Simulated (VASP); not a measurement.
Geometry relaxation, with input and output: Al8Co8F (part 6 of 8)

Continued. System: Al8Co8F (defect cell, 17 atoms in the cell). Method: Kohn-Sham DFT of a periodic cell, PBE, VASP PAW PBE potentials, recommended, no spin polarisation (VASP 6.6.1); cutoff 520 eV, 3×3×3 k-mesh, fermi-dirac of 1 eV. 

Geometry of the input (Å; fractional positions):
```
5.9662  0.0000  0.0000
0.0000  5.9662  0.0000
0.0000  0.0000  5.9662
Al 0.0000  0.0000  0.0000
Al 0.0000  0.0000  0.5000
Al 0.0000  0.5000  0.0000
Al 0.0000  0.5000  0.5000
Al 0.5000  0.0000  0.0000
Al 0.5000  0.0000  0.5000
Al 0.5000  0.5000  0.0000
Al 0.5000  0.5000  0.5000
Co 0.2500  0.2500  0.2500
Co 0.2500  0.2500  0.7500
Co 0.2500  0.7500  0.2500
Co 0.2500  0.7500  0.7500
Co 0.7500  0.2500  0.2500
Co 0.7500  0.2500  0.7500
Co 0.7500  0.7500  0.2500
Co 0.7500  0.7500  0.7500
F  0.2500  0.0000  0.1250
```

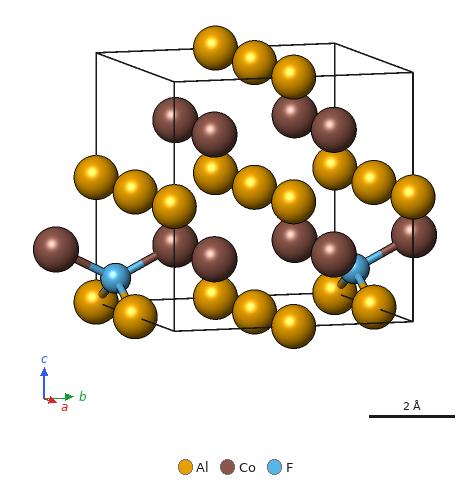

*The starting structure (ball-and-stick view of the cell of the calculation, seen slightly off an axis). An atom can appear more than once, as a periodic image.*

## Parts of OUTCAR, continued
```
 k-point     1 :       0.0000    0.0000    0.0000
  band No.  band energies     occupation
      1     -18.1157      2.00000
      2      -1.0338      1.99996
      3      -0.9174      1.99995
      4      -0.1445      1.99990
      5       0.0466      1.99988
      6       2.5970      1.99847
      7       2.9104      1.99791
      8       3.1033      1.99747
      9       3.3289      1.99683
     10       3.4781      1.99632
     11       3.6864      1.99547
     12       4.4099      1.99069
     13       4.5758      1.98901
     14       4.7596      1.98681
     15       5.6471      1.96826
     16       5.7308      1.96554
     17       5.7990      1.96315
     18       6.3027      1.93975
     19       6.4467      1.93074
     20       6.4627      1.92966
     21       6.5363      1.92450
     22       6.5918      1.92035
     23       6.6125      1.91876
     24       6.7950      1.90328
     25       6.9760      1.88518
     26       7.0315      1.87903
     27       7.0371      1.87839
     28       7.1321      1.86709
     29       7.1561      1.86407
     30       7.3198      1.84181
     31       7.3198      1.84180
     32       7.5014      1.81325
     33       7.5533      1.80426
     34       7.5799      1.79953
     35       7.6383      1.78875
     36       7.6644      1.78376
     37       7.6865      1.77945
     38       7.6892      1.77893
     39       7.8569      1.74374
     40       7.9095      1.73176
     41       7.9229      1.72862
     42       7.9431      1.72386
     43       8.2890      1.63078
     44       8.3149      1.62295
     45       8.3364      1.61632
     46       8.4310      1.58613
     47       8.4963      1.56429
     48       8.5373      1.55013
     49       8.6554      1.50762
     50       8.7326      1.47842
     51       8.7459      1.47328
     52       8.8098      1.44813
     53       8.8209      1.44365
     54       8.9455      1.39228
     55       9.1096      1.32073
     56       9.2628      1.25039
     57       9.3666      1.20117
     58      10.9841      0.45952
     59      11.1582      0.40082
     60      11.2945      0.35891
     61      11.7331      0.24723

 k-point     2 :       0.3333    0.0000    0.0000
  band No.  band energies     occupation
      1     -18.1153      2.00000
      2      -1.2933      1.99997
      3      -0.2402      1.99991
      4      -0.1143      1.99990
      5       0.0675      1.99988
      6       1.1650      1.99964
      7       3.0136      1.99769
      8       3.2285      1.99713
      9       3.8051      1.99490
     10       3.8582      1.99462
     11       3.9669      1.99401
     12       4.2083      1.99238
     13       4.6220      1.98850
     14       5.1330      1.98090
     15       5.1836      1.97992
     16       5.4837      1.97298
     17       5.6937      1.96677
     18       5.9182      1.95858
     19       6.1205      1.94953
     20       6.4184      1.93261
     21       6.4517      1.93040
     22       6.4922      1.92763
     23       6.7426      1.90799
     24       6.8771      1.89543
     25       6.9830      1.88442
     26       7.0339      1.87876
     27       7.1142      1.86928
     28       7.1628      1.86322
     29       7.1695      1.86236
     30       7.2171      1.85614
     31       7.2974      1.84504
     32       7.3957      1.83038
     33       7.5390      1.80678
     34       7.5803      1.79944
     35       7.7141      1.77397
     36       7.7617      1.76426
     37       7.8917      1.73586
     38       7.9104      1.73154
     39       7.9196      1.72940
     40       7.9904      1.71240
     41       8.0499      1.69745
     42       8.1383      1.67401
     43       8.1799      1.66251
     44       8.1850      1.66107
     45       8.3552      1.61045
     46       8.4726      1.57231
     47       8.4756      1.57128
     48       8.6668      1.50339
     49       8.6924      1.49376
     50       8.7113      1.48661
     51       8.7521      1.47087
     52       8.9518      1.38960
     53       8.9742      1.38007
     54       9.0150      1.36248
     55       9.1995      1.27983
     56       9.3489      1.20962
     57       9.6802      1.04708
     58      10.3488      0.72050
     59      10.7805      0.53553
     60      11.1076      0.41729
     61      11.5620      0.28674

 k-point     3 :       0.0000    0.3333    0.0000
  band No.  band energies     occupation
      1     -18.1152      2.00000
      2      -1.0247      1.99996
      3      -0.6641      1.99994
      4      -0.1304      1.99990
      5       0.1368      1.99987
      6       1.1930      1.99962
      7       3.1852      1.99725
      8       3.2888      1.99695
      9       3.5379      1.99609
     10       3.8212      1.99482
     11       4.1366      1.99290
     12       4.2031      1.99242
     13       4.8034      1.98622
     14       5.0784      1.98190
     15       5.3004      1.97746
     16       5.4236      1.97454
     17       5.5617      1.97082
     18       5.8600      1.96088
     19       5.8737      1.96035
     20       6.4756      1.92878
     21       6.6832      1.91306
     22       6.6884      1.91263
     23       6.8122      1.90168
     24       6.8649      1.89663
     25       6.8808      1.89507
     26       7.0411      1.87794
     27       7.0717      1.87438
     28       7.1093      1.86988
     29       7.2342      1.85383
     30       7.4016      1.82947
     31       7.4092      1.82828
     32       7.4177      1.82695
     33       7.4836      1.81624
     34       7.6486      1.78679
     35       7.6850      1.77976
     36       7.7374      1.76927
     37       7.7431      1.76810
     38       7.7830      1.75980
     39       7.8067      1.75475
     40       7.8590      1.74326
     41       8.0184      1.70544
     42       8.1069      1.68249
     43       8.1188      1.67930
     44       8.2069      1.65488
     45       8.2355      1.64664
     46       8.4069      1.59397
     47       8.4370      1.58413
     48       8.7234      1.48195
     49       8.7512      1.47121
     50       8.7795      1.46014
     51       8.8064      1.44948
     52       8.8790      1.42004
     53       8.9496      1.39055
     54       9.0062      1.36631
     55       9.1341      1.30968
     56       9.3436      1.21218
     57       9.8242      0.97513
     58      10.3353      0.72671
     59      10.5852      0.61547
     60      11.1530      0.40249
     61      11.7144      0.25132

 k-point     4 :       0.0000    0.0000    0.3333
  band No.  band energies     occupation
      1     -18.1154      2.00000
      2      -1.0223      1.99996
      3      -0.7657      1.99995
      4       0.0683      1.99988
      5       0.0727      1.99988
      6       1.2323      1.99961
      7       3.0005      1.99772
      8       3.2564      1.99705
      9       3.6219      1.99575
     10       3.8253      1.99480
     11       4.1105      1.99309
     12       4.1703      1.99266
     13       4.7760      1.98659
     14       5.2302      1.97897
     15       5.3396      1.97657
     16       5.4618      1.97356
     17       5.7208      1.96587
     18       5.8608      1.96085
     19       5.8724      1.96040
     20       6.3028      1.93974
     21       6.4066      1.93337
     22       6.6456      1.91614
     23       6.8160      1.90133
     24       6.9013      1.89301
     25       6.9764      1.88515
     26       7.0593      1.87583
     27       7.1076      1.87009
     28       7.1871      1.86009
     29       7.2456      1.85228
     30       7.3585      1.83607
     31       7.3720      1.83403
     32       7.4663      1.81911
     33       7.5875      1.79814
     34       7.5982      1.79620
     35       7.6353      1.78930
     36       7.7282      1.77115
     37       7.8195      1.75198
     38       7.8228      1.75127
     39       7.8739      1.73990
     40       7.9112      1.73135
     41       7.9441      1.72361
     42       8.1021      1.68379
     43       8.1389      1.67385
     44       8.2434      1.64434
     45       8.2928      1.62964
     46       8.2972      1.62831
     47       8.3643      1.60759
     48       8.6684      1.50280
     49       8.7104      1.48694
     50       8.7777      1.46084
     51       8.8293      1.44030
     52       8.8333      1.43867
     53       8.9305      1.39859
     54       9.0315      1.35530
     55       9.1265      1.31312
     56       9.3325      1.21745
     57       9.7814      0.99653
     58      10.3178      0.73483
     59      10.7153      0.56145
     60      11.1278      0.41066
     61      11.8840      0.21635

 k-point     5 :       0.3333    0.3333    0.0000
  band No.  band energies     occupation
      1     -18.1149      2.00000
      2      -1.2076      1.99997
      3      -0.3064      1.99992
      4      -0.0997      1.99990
      5       0.3765      1.99983
      6       1.5098      1.99949
      7       1.6422      1.99941
      8       2.8593      1.99802
      9       3.4947      1.99626
     10       4.0475      1.99351
     11       4.2148      1.99233
     12       4.3672      1.99107
     13       5.1500      1.98057
     14       5.3722      1.97580
     15       5.4668      1.97343
     16       5.4888      1.97285
     17       5.8206      1.96236
     18       6.0275      1.95391
     19       6.0807      1.95145
     20       6.3430      1.93734
     21       6.5406      1.92418
     22       6.6222      1.91800
     23       6.6522      1.91560
     24       6.6991      1.91173
     25       6.8347      1.89955
     26       6.9094      1.89219
     27       7.0090      1.88156
     28       7.1829      1.86063
     29       7.2520      1.85140
     30       7.3229      1.84135
     31       7.3884      1.83152
     32       7.4001      1.82971
     33       7.5739      1.80061
     34       7.6567      1.78523
     35       7.7446      1.76780
     36       7.7763      1.76121
     37       7.8102      1.75399
     38       7.8612      1.74278
     39       7.9031      1.73323
     40       7.9441      1.72361
     41       7.9718      1.71696
     42       7.9820      1.71445
     43       8.0375      1.70061
     44       8.0683      1.69267
     45       8.2588      1.63979
     46       8.2749      1.63501
     47       8.3974      1.59704
     48       8.4186      1.59017
     49       8.4574      1.57739
     50       8.6326      1.51606
     51       8.8861      1.41711
     52       9.0274      1.35707
     53       9.0932      1.32803
     54       9.1780      1.28968
     55       9.5498      1.11186
     56       9.6185      1.07783
     57       9.6713      1.05156
     58      10.0052      0.88515
     59      10.4215      0.68734
     60      11.7462      0.24440
     61      12.0940      0.17904

 k-point     6 :       0.0000    0.3333    0.3333
  band No.  band energies     occupation
      1     -18.1150      2.00000
      2      -1.0139      1.99996
      3      -0.5131      1.99993
      4      -0.2145      1.99991
      5       0.4800      1.99982
      6       1.4376      1.99952
      7       1.7171      1.99937
      8       2.7872      1.99815
      9       3.4912      1.99627
     10       4.0619      1.99341
     11       4.2216      1.99228
     12       4.4424      1.99038
     13       5.2542      1.97846
     14       5.3707      1.97583
     15       5.4114      1.97484
     16       5.5727      1.97050
     17       5.7182      1.96596
     18       5.8814      1.96005
     19       6.1192      1.94959
     20       6.5049      1.92674
     21       6.5362      1.92450
     22       6.6015      1.91961
     23       6.7137      1.91049
     24       6.7809      1.90457
     25       6.8777      1.89538
     26       6.9878      1.88391
     27       7.1160      1.86906
     28       7.1221      1.86832
     29       7.1987      1.85857
     30       7.2583      1.85054
     31       7.4186      1.82680
     32       7.4749      1.81769
     33       7.4788      1.81704
     34       7.5847      1.79865
     35       7.7138      1.77404
     36       7.7263      1.77153
     37       7.7828      1.75984
     38       7.8214      1.75156
     39       7.8769      1.73923
     40       7.9547      1.72108
     41       7.9641      1.71881
     42       8.0771      1.69039
     43       8.1183      1.67944
     44       8.1354      1.67482
     45       8.1468      1.67171
     46       8.2732      1.63554
     47       8.3931      1.59844
     48       8.5005      1.56283
     49       8.5673      1.53959
     50       8.6415      1.51277
     51       8.7697      1.46399
     52       8.9571      1.38736
     53       9.0795      1.33413
     54       9.1870      1.28556
     55       9.5211      1.12602
     56       9.5778      1.09804
     57       9.6152      1.07949
     58       9.8822      0.94621
     59      10.2295      0.77631
     60      11.6225      0.27220
     61      12.0147      0.19238

 k-point     7 :       0.3333    0.0000    0.3333
  band No.  band energies     occupation
      1     -18.1151      2.00000
      2      -1.2000      1.99997
      3      -0.4518      1.99993
      4       0.0845      1.99988
      5       0.3337      1.99984
      6       1.4561      1.99951
      7       1.7357      1.99935
      8       2.8601      1.99802
      9       3.4408      1.99646
     10       4.1806      1.99259
     11       4.1813      1.99258
     12       4.3106      1.99156
     13       5.2001      1.97959
     14       5.3350      1.97667
     15       5.4964      1.97264
     16       5.5523      1.97109
     17       5.7866      1.96360
     18       6.0312      1.95374
     19       6.0318      1.95371
     20       6.1348      1.94882
     21       6.4312      1.93177
     22       6.6092      1.91901
     23       6.6622      1.91479
     24       6.7628      1.90620
     25       6.8799      1.89515
     26       7.0145      1.88094
     27       7.0653      1.87513
     28       7.2016      1.85819
     29       7.2636      1.84980
     30       7.2834      1.84703
     31       7.3953      1.83045
     32       7.4020      1.82941
     33       7.6471      1.78708
     34       7.6514      1.78625
     35       7.7240      1.77199
     36       7.7891      1.75851
     37       7.8344      1.74872
     38       7.8547      1.74424
     39       7.8866      1.73703
     40       7.9672      1.71807
     41       8.0188      1.70533
     42       8.0395      1.70009
     43       8.0414      1.69961
     44       8.1343      1.67511
     45       8.1811      1.66219
     46       8.2674      1.63725
     47       8.3129      1.62356
     48       8.3284      1.61880
     49       8.4664      1.57439
     50       8.6167      1.52184
     51       8.6907      1.49443
     52       9.0220      1.35945
     53       9.1586      1.29856
     54       9.3143      1.22612
     55       9.4443      1.16358
     56       9.5434      1.11501
     57       9.7758      0.99935
     58       9.9121      0.93131
     59      10.4363      0.68065
     60      11.7425      0.24521
     61      12.3343      0.14354

 k-point     8 :       0.3333    0.3333    0.3333
  band No.  band energies     occupation
      1     -18.1149      2.00000
      2      -1.1524      1.99996
      3      -0.3167      1.99992
      4      -0.1175      1.99990
      5       0.7045      1.99977
      6       1.7718      1.99933
      7       2.0159      1.99915
      8       2.0485      1.99912
      9       2.9809      1.99776
     10       3.1548      1.99734
     11       3.3850      1.99665
     12       4.7318      1.98717
     13       5.6695      1.96755
     14       5.7964      1.96325
     15       5.8903      1.95970
     16       6.0811      1.95143
     17       6.1194      1.94958
     18       6.1485      1.94813
     19       6.2464      1.94295
     20       6.3406      1.93749
     21       6.5343      1.92464
     22       6.6312      1.91728
     23       6.6875      1.91271
     24       6.7056      1.91118
     25       6.8641      1.89672
     26       6.9204      1.89105
     27       6.9991      1.88266
     28       7.1854      1.86031
     29       7.2631      1.84987
     30       7.3180      1.84207
     31       7.3710      1.83418
     32       7.4438      1.82276
     33       7.4970      1.81399
     34       7.5536      1.80422
     35       7.5918      1.79736
     36       7.6614      1.78433
     37       7.7221      1.77237
     38       7.7446      1.76780
     39       7.7954      1.75716
     40       7.8345      1.74871
     41       7.8993      1.73411
     42       7.9236      1.72847
     43       7.9602      1.71976
     44       8.0056      1.70864
     45       8.0513      1.69707
     46       8.1426      1.67284
     47       8.1914      1.65927
     48       8.2357      1.64656
     49       8.3990      1.59654
     50       8.4255      1.58792
     51       8.5337      1.55140
     52       9.0285      1.35660
     53       9.7578      1.00836
     54       9.8413      0.96661
     55       9.9697      0.90270
     56      10.0776      0.84961
     57      10.1272      0.82546
     58      10.8294      0.51657
     59      11.3075      0.35511
     60      11.4848      0.30623
     61      11.7557      0.24237

------------------------ aborting loop because EDIFF is reached ----------------------------------------

  FORCE on cell =-STRESS in cart. coord.  units (eV):
  Direction    XX          YY          ZZ          XY          YZ          ZX
  --------------------------------------------------------------------------------------
  -------------------------------------------------------------------------------------
  Total        8.6328620      9.5957037     11.7444988      0.0000000      0.0000000      0.0000000
  in kB       65.1271604     72.3909324     88.6016540      0.0000000      0.0000000      0.0000000
  external PRESSURE =      75.3732489 kB  Pullay stress =       0.0000000 kB

 VOLUME and BASIS-vectors are now :
 -----------------------------------------------------------------------------
  energy-cutoff  :      520.00
  volume of cell :      212.37
      direct lattice vectors                 reciprocal lattice vectors
     5.966244950  0.000000000  0.000000000     0.167609612  0.000000000  0.000000000
     0.000000000  5.966244950  0.000000000     0.000000000  0.167609612  0.000000000
     0.000000000  0.000000000  5.966244950     0.000000000  0.000000000  0.167609612

 POSITION                                       TOTAL-FORCE (eV/Angst)
 -----------------------------------------------------------------------------------
      5.80599      0.00000      5.78252        -0.005614      0.000000      0.004075
      5.91481      0.00000      3.04877         0.008304      0.000000      0.000376
      0.03794      2.98312      0.04019        -0.006825      0.000000      0.001121
      5.80278      2.98312      2.98708         0.003449      0.000000     -0.001925
      3.14338      0.00000      5.78252         0.005614      0.000000      0.004075
      3.03456      0.00000      3.04877        -0.008304      0.000000      0.000376
      2.94518      2.98312      0.04019         0.006825      0.000000      0.001121
      3.14659      2.98312      2.98708        -0.003449      0.000000     -0.001925
      1.49156      1.75214      1.76094         0.000000      0.002305      0.003700
      1.49156      1.60359      4.32662         0.000000      0.003190     -0.002174
      1.49156      4.21410      1.76094         0.000000     -0.002305      0.003700
      1.49156      4.36265      4.32662         0.000000     -0.003190     -0.002174
      4.47468      1.39496      1.44460         0.000000     -0.016935     -0.004006
      4.47468      1.60323      4.53241         0.000000      0.003463      0.003477
      4.47468      4.57128      1.44460         0.000000      0.016935     -0.004006
      4.47468      4.36301      4.53241         0.000000     -0.003463      0.003477
      1.49156      0.00000      0.62947         0.000000      0.000000     -0.009285
 -----------------------------------------------------------------------------------
    total drift:                                0.000000      0.000000      0.007361

  FREE ENERGIE OF THE ION-ELECTRON SYSTEM (eV)
  ---------------------------------------------------
  free  energy   TOTEN  =      -116.6286675293 eV

  energy  without entropy=      -81.3098649533  energy(sigma->0) =      -98.96926624

 reached required accuracy - stopping structural energy minimisation
```

(Continued in part 7 of 8.)

Timing: the PBE relaxation behind this (17 atoms in its input) took 45 min on one MPI rank of Intel Xeon 6975P-C (Granite Rapids). Command: `mpirun -np 1 vasp_std > vasp.out`. The host was shared with other jobs, which can slow a run.

Follow-up:

The output of the VASP run above holds a warning:

```
Your highest band is occupied at some k-points! Unless you are
performing a calculation for an insulator or semiconductor, without
unoccupied bands, you have included TOO FEW BANDS!! Please increase
the parameter NBANDS in file INCAR to ensure that the highest band
is unoccupied at all k-points. It is always recommended to include
a few unoccupied bands to accelerate the convergence of
molecular-dynamics runs (even for insulators or semiconductors),
since the presence of unoccupied bands improves wavefunction
prediction and helps to suppress 'band-crossings'.
```

With 61 bands the highest one wasn't always empty. A run without an empty band can't tell whether further states should be occupied, and if they should, its results are off.

So the calculation was run again with this line in the INCAR, all else as before:

```
NBANDS = 86
```

The warning no longer appears.

|  | first run | second run |
| --- | --- | --- |
| energy per atom, σ → 0 (eV) | -5.8217 | -5.7581 |
| pressure (GPa) | 7.54 | 9.91 |

With the change the energy per atom rises by 0.0636 eV and the pressure rises by 2.37 GPa. As far as this setting goes, the second run's values are the better ones. The other settings and the input cell are as before, and weren't tested.

Both runs used VASP 6.6.1, the later one in a build with local bug fixes that don't change this comparison. The second took 51 min on one core of an Intel Xeon 6975P-C, on a shared host.
